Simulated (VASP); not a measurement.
**Geometry relaxation of Zn (part 3 of 3)**

The same run, continued: Zn (interface cell, 6 atoms in the cell); Kohn-Sham DFT of a periodic cell, PBE, VASP PAW PBE potentials, recommended, no spin polarisation (VASP 6.6.1); cutoff 230 eV, 21×21×6 k-mesh, methfessel-paxton of 0.1 eV. 

Geometry of the input (Å; fractional positions):
```
2.5440  0.0000  0.0000
-1.2720  2.2032  0.0000
0.0000  0.0000  13.9824
Zn 0.0000  0.0000  0.0000
Zn 0.3333  0.6667  0.1667
Zn 0.6667  0.3333  0.3333
Zn 0.0000  0.0000  0.5000
Zn 0.3333  0.6667  0.6667
Zn 0.6667  0.3333  0.8333
```

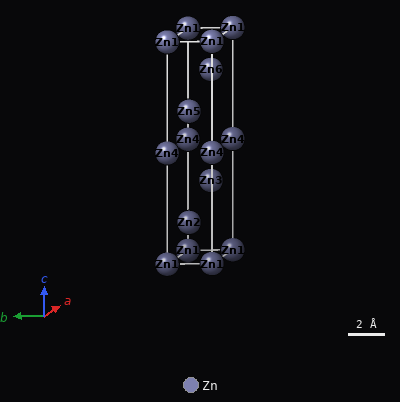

**Figure 1.** The geometry at step 3, counting from 0 (spheres-only view of the cell of the calculation, seen at an oblique angle; atoms are numbered from 1 in the order of the input).

Parts of OUTCAR, continued:
```
 -----------------------------------------------------------------------------
  energy-cutoff  :      230.00
  volume of cell :       75.40
      direct lattice vectors                 reciprocal lattice vectors
     2.544015150  0.000000000  0.000000000     0.393079420  0.226944506  0.000000000
    -1.272007580  2.203181790  0.000000000     0.000000000  0.453889009  0.000000000
     0.000000000  0.000000000 13.453202668     0.000000000  0.000000000  0.074331743

 POSITION                                       TOTAL-FORCE (eV/Angst)
 -----------------------------------------------------------------------------------
      2.54402      0.00000      0.00000        -0.000000     -0.000000      0.000000
     -0.00000      1.46879      2.24220         0.000000     -0.000000      0.000000
      1.27201      0.73439      4.48440         0.000000      0.000000     -0.000000
      2.54402      0.00000      6.72660         0.000000     -0.000000      0.000000
     -0.00000      1.46879      8.96880        -0.000000     -0.000000      0.000000
      1.27201      0.73439     11.21100         0.000000      0.000000      0.000000
 -----------------------------------------------------------------------------------
    total drift:                                0.000000      0.000000      0.000000

  FREE ENERGIE OF THE ION-ELECTRON SYSTEM (eV)
  ---------------------------------------------------
  free  energy   TOTEN  =        -5.4242233220 eV

  energy  without entropy=       -5.4243615320  energy(sigma->0) =       -5.42426939

--------------------------------------- Ionic step        6  -------------------------------------------

 number of electron      71.9999927 magnetization

 Free energy of the ion-electron system (eV)
  ---------------------------------------------------
  ext. energy  EPLUGINS =         0.00000000
  ---------------------------------------------------
  free energy    TOTEN  =        -5.42423814 eV

  energy without entropy =       -5.42441050  energy(sigma->0) =       -5.42429559

 E-fermi :   4.5880     XC(G=0): -12.5916

 val. band max:        4.5821636342   @ k =   0.3333   0.3333   0.3333
 cond. band min:       4.5916106471   @ k =   0.4286   0.1429   0.5000
 fundamental gap:      0.0094470128
 Fermi energy:         4.5880484996

 k-point     1 :       0.0000    0.0000    0.0000
  band No.  band energies     occupation
      1      -7.4263      2.00000
      2      -6.6096      2.00000
      3      -6.6095      2.00000
      4      -5.1704      2.00000
      5      -5.1704      2.00000
      6      -4.9857      2.00000
      7      -4.0090      2.00000
      8      -4.0090      2.00000
      9      -4.0070      2.00000
     10      -3.7904      2.00000
     11      -3.7904      2.00000
     12      -3.7729      2.00000
     13      -3.7729      2.00000
     14      -3.7581      2.00000
     15      -3.7581      2.00000
     16      -3.7581      2.00000
     17      -3.7581      2.00000
     18      -3.7274      2.00000
     19      -3.7274      2.00000
     20      -3.7273      2.00000
     21      -3.7273      2.00000
     22      -3.2762      2.00000
     23      -3.2762      2.00000
     24      -3.2319      2.00000
     25      -3.2319      2.00000
     26      -3.2319      2.00000
     27      -3.2319      2.00000
     28      -3.0358      2.00000
     29      -3.0358      2.00000
     30      -3.0357      2.00000
     31      -3.0357      2.00000
     32      -2.9585      2.00000
     33      -2.9584      2.00000
     34      -2.9173      2.00000
     35      -2.9173      2.00000
     36       0.2497      2.00000
     37       2.4179      2.00000
     38       7.4956      0.00000
     39       7.4956      0.00000
     40      14.9405      0.00000
     41      14.9406      0.00000
     42      22.1114      0.00000
     43      23.8159      0.00000

 k-point     2 :       0.0476    0.0000    0.0000
  band No.  band energies     occupation
      1      -7.3524      2.00000
      2      -6.5389      2.00000
      3      -6.5388      2.00000
      4      -5.1205      2.00000
      5      -5.1197      2.00000
      6      -4.9522      2.00000
      7      -4.0159      2.00000
      8      -4.0066      2.00000
      9      -3.9844      2.00000
     10      -3.8101      2.00000
     11      -3.7756      2.00000
     12      -3.7714      2.00000
     13      -3.7621      2.00000
     14      -3.7614      2.00000
     15      -3.7460      2.00000
     16      -3.7356      2.00000
     17      -3.7286      2.00000
     18      -3.7223      2.00000
     19      -3.7199      2.00000
     20      -3.7075      2.00000
     21      -3.7046      2.00000
     22      -3.2945      2.00000
     23      -3.2745      2.00000
     24      -3.2732      2.00000
     25      -3.2696      2.00000
     26      -3.2664      2.00000
     27      -3.2415      2.00000
     28      -3.1952      2.00000
     29      -3.1946      2.00000
     30      -3.0750      2.00000
     31      -2.9952      2.00000
     32      -2.9939      2.00000
     33      -2.9194      2.00000
     34      -2.7190      2.00000
     35      -2.6785      2.00000
     36       0.3925      2.00000
     37       2.4501      2.00000
     38       7.5667      0.00000
     39       7.5684      0.00000
     40      15.0056      0.00000
     41      15.0135      0.00000
     42      21.9868      0.00000
     43      22.1998      0.00000

 k-point     3 :       0.0952    0.0000    0.0000
  band No.  band energies     occupation
      1      -7.1328      2.00000
      2      -6.3308      2.00000
      3      -6.3303      2.00000
      4      -4.9819      2.00000
      5      -4.9787      2.00000
      6      -4.8527      2.00000
      7      -4.0375      2.00000
      8      -4.0181      2.00000
      9      -3.9403      2.00000
     10      -3.8396      2.00000
     11      -3.7917      2.00000
     12      -3.7895      2.00000
     13      -3.7785      2.00000
     14      -3.7344      2.00000
     15      -3.7246      2.00000
     16      -3.7089      2.00000
     17      -3.6864      2.00000
     18      -3.6798      2.00000
     19      -3.6556      2.00000
     20      -3.6379      2.00000
     21      -3.6333      2.00000
     22      -3.5570      2.00000
     23      -3.4642      2.00000
     24      -3.3157      2.00000
     25      -3.3036      2.00000
     26      -3.2938      2.00000
     27      -3.2637      2.00000
     28      -3.1724      2.00000
     29      -3.1673      2.00000
     30      -3.1450      2.00000
     31      -3.1401      2.00000
     32      -2.9627      2.00000
     33      -2.9336      2.00000
     34      -2.4005      2.00000
     35      -2.3365      2.00000
     36       0.7874      2.00000
     37       2.5587      2.00000
     38       7.7700      0.00000
     39       7.7769      0.00000
     40      15.2087      0.00000
     41      15.2102      0.00000
     42      19.5006      0.00000
     43      20.2604      0.00000

 k-point     4 :       0.1429    0.0000    0.0000
  band No.  band energies     occupation
      1      -6.7745      2.00000
      2      -5.9993      2.00000
      3      -5.9971      2.00000
      4      -4.8020      2.00000
      5      -4.7685      2.00000
      6      -4.7065      2.00000
      7      -4.0872      2.00000
      8      -4.0203      2.00000
      9      -3.9098      2.00000
     10      -3.8935      2.00000
     11      -3.8724      2.00000
     12      -3.8455      2.00000
     13      -3.8171      2.00000
     14      -3.7533      2.00000
     15      -3.7530      2.00000
     16      -3.6883      2.00000
     17      -3.6556      2.00000
     18      -3.6270      2.00000
     19      -3.6213      2.00000
     20      -3.5921      2.00000
     21      -3.5761      2.00000
     22      -3.5700      2.00000
     23      -3.5531      2.00000
     24      -3.3834      2.00000
     25      -3.3559      2.00000
     26      -3.3470      2.00000
     27      -3.3149      2.00000
     28      -3.2621      2.00000
     29      -3.1899      2.00000
     30      -3.1458      2.00000
     31      -3.0902      2.00000
     32      -2.9510      2.00000
     33      -2.9446      2.00000
     34      -2.0533      2.00000
     35      -1.9565      2.00000
     36       1.3753      2.00000
     37       2.7511      2.00000
     38       8.0973      0.00000
     39       8.1039      0.00000
     40      15.5068      0.00000
     41      15.5289      0.00000
     42      17.0044      0.00000
     43      17.8430      0.00000

 k-point     5 :       0.1905    0.0000    0.0000
  band No.  band energies     occupation
      1      -6.2948      2.00000
      2      -5.5831      2.00000
      3      -5.5721      2.00000
      4      -4.6404      2.00000
      5      -4.5557      2.00000
      6      -4.5310      2.00000
      7      -4.1337      2.00000
      8      -4.0454      2.00000
      9      -4.0029      2.00000
     10      -3.9673      2.00000
     11      -3.9576      2.00000
     12      -3.9273      2.00000
     13      -3.7960      2.00000
     14      -3.7789      2.00000
     15      -3.7743      2.00000
     16      -3.7286      2.00000
     17      -3.6160      2.00000
     18      -3.5840      2.00000
     19      -3.5633      2.00000
     20      -3.5143      2.00000
     21      -3.5099      2.00000
     22      -3.4885      2.00000
     23      -3.4611      2.00000
     24      -3.4378      2.00000
     25      -3.3845      2.00000
     26      -3.3644      2.00000
     27      -3.3071      2.00000
     28      -3.2412      2.00000
     29      -3.2382      2.00000
     30      -3.1235      2.00000
     31      -3.0309      2.00000
     32      -2.9613      2.00000
     33      -2.9402      2.00000
     34      -1.6358      2.00000
     35      -1.5011      2.00000
     36       2.1038      2.00000
     37       3.0371      2.00000
     38       8.5404      0.00000
     39       8.5595      0.00000
     40      14.6199      0.00000
     41      15.3142      0.00000
     42      15.4664      0.00000
     43      15.8826      0.00000

 [... the levels of 18 k-points are left out ...]

 k-point    24 :       0.1905    0.0952    0.0000
  band No.  band energies     occupation
      1      -5.5444      2.00000
      2      -5.0217      2.00000
      3      -4.9899      2.00000
      4      -4.4578      2.00000
      5      -4.3634      2.00000
      6      -4.2453      2.00000
      7      -4.2207      2.00000
      8      -4.2099      2.00000
      9      -4.0931      2.00000
     10      -4.0880      2.00000
     11      -3.9887      2.00000
     12      -3.9700      2.00000
     13      -3.9629      2.00000
     14      -3.7967      2.00000
     15      -3.7900      2.00000
     16      -3.7519      2.00000
     17      -3.7305      2.00000
     18      -3.6199      2.00000
     19      -3.5178      2.00000
     20      -3.5133      2.00000
     21      -3.4386      2.00000
     22      -3.4331      2.00000
     23      -3.3352      2.00000
     24      -3.2724      2.00000
     25      -3.2189      2.00000
     26      -3.1829      2.00000
     27      -3.1236      2.00000
     28      -3.0832      2.00000
     29      -3.0365      2.00000
     30      -3.0260      2.00000
     31      -2.9686      2.00000
     32      -2.9593      2.00000
     33      -2.8641      2.00000
     34      -0.8751      2.00000
     35      -0.7743      2.00000
     36       3.2179      2.00000
     37       3.5938      2.00000
     38       9.3199      0.00000
     39       9.3212      0.00000
     40      12.5626      0.00000
     41      13.3145      0.00000
     42      13.3937      0.00000
     43      15.2460      0.00000

 [... further k-points ...]

------------------------ aborting loop because EDIFF is reached ----------------------------------------

  FORCE on cell =-STRESS in cart. coord.  units (eV):
  Direction    XX          YY          ZZ          XY          YZ          ZX
  --------------------------------------------------------------------------------------
  -------------------------------------------------------------------------------------
  Total       -1.6550161     -1.6550162      0.0333923      0.0000000      0.0000000      0.0000000
  in kB      -35.1807804    -35.1807817      0.7098228      0.0000001      0.0000000      0.0000000
  external PRESSURE =     -23.2172464 kB  Pullay stress =       0.0000000 kB

 VOLUME and BASIS-vectors are now :
 -----------------------------------------------------------------------------
  energy-cutoff  :      230.00
  volume of cell :       75.37
      direct lattice vectors                 reciprocal lattice vectors
     2.544015150  0.000000000  0.000000000     0.393079420  0.226944506  0.000000000
    -1.272007580  2.203181790  0.000000000     0.000000000  0.453889009  0.000000000
     0.000000000  0.000000000 13.447368699     0.000000000  0.000000000  0.074363991

 POSITION                                       TOTAL-FORCE (eV/Angst)
 -----------------------------------------------------------------------------------
     -0.00000      0.00000     13.44737         0.000000     -0.000000      0.000000
     -0.00000      1.46879      2.24123        -0.000000     -0.000000      0.000000
      1.27201      0.73439      4.48246         0.000000     -0.000000     -0.000000
     -0.00000      0.00000      6.72368        -0.000000     -0.000000      0.000000
     -0.00000      1.46879      8.96491        -0.000000     -0.000000      0.000000
      1.27201      0.73439     11.20614         0.000000      0.000000      0.000000
 -----------------------------------------------------------------------------------
    total drift:                                0.000000      0.000000      0.000000

  FREE ENERGIE OF THE ION-ELECTRON SYSTEM (eV)
  ---------------------------------------------------
  free  energy   TOTEN  =        -5.4242381382 eV

  energy  without entropy=       -5.4244104992  energy(sigma->0) =       -5.42429559

 reached required accuracy - stopping structural energy minimisation
```

CONTCAR:
```
Zn
   1.00000000000000
     2.5440151499999999    0.0000000000000000    0.0000000000000000
    -1.2720075799999999    2.2031817899999999    0.0000000000000000
     0.0000000000000000    0.0000000000000000   13.4473686986010783
  Zn
     6
Direct
     0.0000000000000000    0.0000000000000000    1.0000000000000000
     0.3333330000000032    0.6666669999999968    0.1666666699999979
     0.6666669999999968    0.3333330000000032    0.3333333300000021
     0.0000000000000000    0.0000000000000000    0.5000000000000000
     0.3333330000000032    0.6666669999999968    0.6666666699999979
     0.6666669999999968    0.3333330000000032    0.8333333300000021

  0.00000000E+00  0.00000000E+00  0.00000000E+00
  0.00000000E+00  0.00000000E+00  0.00000000E+00
  0.00000000E+00  0.00000000E+00  0.00000000E+00
  0.00000000E+00  0.00000000E+00  0.00000000E+00
  0.00000000E+00  0.00000000E+00  0.00000000E+00
  0.00000000E+00  0.00000000E+00  0.00000000E+00
```

Trajectory as extended XYZ (Å, eV, eV/Å), 6 frames, from step=0 to step=5:
```
6
Lattice="2.5440 0.0000 0.0000 -1.2720 2.2032 0.0000 0.0000 0.0000 13.9824" Properties=species:S:1:pos:R:3:forces:R:3 step=0 energy=-5.27617
Zn    0.0000    0.0000    0.0000    0.0000   0.0000   0.0000
Zn    0.0000    1.4688    2.3304    0.0000   0.0000   0.0000
Zn    1.2720    0.7344    4.6608    0.0000   0.0000   0.0000
Zn    0.0000    0.0000    6.9912    0.0000   0.0000   0.0000
Zn    0.0000    1.4688    9.3216    0.0000   0.0000   0.0000
Zn    1.2720    0.7344   11.6520    0.0000   0.0000   0.0000
6
Lattice="2.5440 0.0000 0.0000 -1.2720 2.2032 0.0000 0.0000 0.0000 13.0793" Properties=species:S:1:pos:R:3:forces:R:3 step=1 energy=-5.35302
Zn   -1.2720    2.2032   13.0793    0.0000   0.0000   0.0000
Zn    0.0000    1.4688    2.1799    0.0000   0.0000   0.0000
Zn    1.2720    0.7344    4.3598    0.0000   0.0000   0.0000
Zn   -1.2720    2.2032    6.5396    0.0000   0.0000   0.0000
Zn    0.0000    1.4688    8.7195    0.0000   0.0000   0.0000
Zn    1.2720    0.7344   10.8994    0.0000   0.0000   0.0000
6
Lattice="2.5440 0.0000 0.0000 -1.2720 2.2032 0.0000 0.0000 0.0000 13.4595" Properties=species:S:1:pos:R:3:forces:R:3 step=2 energy=-5.42417
Zn    0.0000    0.0000    0.0000    0.0000   0.0000   0.0000
Zn    0.0000    1.4688    2.2432    0.0000   0.0000   0.0000
Zn    1.2720    0.7344    4.4865    0.0000   0.0000   0.0000
Zn    0.0000    0.0000    6.7297    0.0000   0.0000   0.0000
Zn    0.0000    1.4688    8.9730    0.0000   0.0000   0.0000
Zn    1.2720    0.7344   11.2162    0.0000   0.0000   0.0000
6
Lattice="2.5440 0.0000 0.0000 -1.2720 2.2032 0.0000 0.0000 0.0000 13.4390" Properties=species:S:1:pos:R:3:forces:R:3 step=3 energy=-5.42420
Zn   -1.2720    2.2032   13.4390    0.0000   0.0000   0.0000
Zn    0.0000    1.4688    2.2398    0.0000   0.0000   0.0000
Zn    1.2720    0.7344    4.4797    0.0000   0.0000   0.0000
Zn   -1.2720    2.2032    6.7195    0.0000   0.0000   0.0000
Zn    0.0000    1.4688    8.9593    0.0000   0.0000   0.0000
Zn    1.2720    0.7344   11.1992    0.0000   0.0000   0.0000
6
Lattice="2.5440 0.0000 0.0000 -1.2720 2.2032 0.0000 0.0000 0.0000 13.4532" Properties=species:S:1:pos:R:3:forces:R:3 step=4 energy=-5.42422
Zn    2.5440    0.0000    0.0000    0.0000   0.0000   0.0000
Zn    0.0000    1.4688    2.2422    0.0000   0.0000   0.0000
Zn    1.2720    0.7344    4.4844    0.0000   0.0000   0.0000
Zn    2.5440    0.0000    6.7266    0.0000   0.0000   0.0000
Zn    0.0000    1.4688    8.9688    0.0000   0.0000   0.0000
Zn    1.2720    0.7344   11.2110    0.0000   0.0000   0.0000
6
Lattice="2.5440 0.0000 0.0000 -1.2720 2.2032 0.0000 0.0000 0.0000 13.4474" Properties=species:S:1:pos:R:3:forces:R:3 step=5 energy=-5.42424
Zn    0.0000    0.0000   13.4474    0.0000   0.0000   0.0000
Zn    0.0000    1.4688    2.2412    0.0000   0.0000   0.0000
Zn    1.2720    0.7344    4.4825    0.0000   0.0000   0.0000
Zn    0.0000    0.0000    6.7237    0.0000   0.0000   0.0000
Zn    0.0000    1.4688    8.9649    0.0000   0.0000   0.0000
Zn    1.2720    0.7344   11.2061    0.0000   0.0000   0.0000
```

Cost: the PBE cell relaxation behind this (6 atoms in its input) took 4.9 min (wall time) on 2 MPI ranks of Intel Xeon Platinum 8488C (Sapphire Rapids). Command: `mpirun -np 2 vasp_std > vasp.out`. The host was shared with other jobs, which can slow a run.

A closer look at the VASP input:

A setting needs another look in the VASP run above. ENCUT = 230 eV lies below the default cutoff (ENMAX) of the Zn potential. An incomplete basis shows most in the stress, where it acts as a false pressure (Pulay stress), and so also in a relaxed cell. The usual choice for stresses is about 1.3 times the largest ENMAX.

So the calculation was run again with this line in the INCAR, and nothing else changed:

```
ENCUT = 360
```

|  | first run | second run |
| --- | --- | --- |
| relaxed volume per atom (Å³) | 12.56 | 15.07 |
| relaxed length of the third cell vector (Å) | 13.447 | 16.133 |

With the change the relaxed volume per atom grows by 2.51 Å³ (20 %). As far as this setting goes, the second run's values are the better ones. But the second run ends far from its input cell, whose plane waves it kept, so it should be relaxed again from there. The other settings and the input cell are as before, and weren't tested. Both runs hold part of the cell fixed (LATTICE_CONSTRAINTS).

Both runs used VASP 6.6.1, the later one in a build with local bug fixes that don't change this comparison. The second took 20 min on one core of an Intel Xeon 6975P-C, on a shared host.
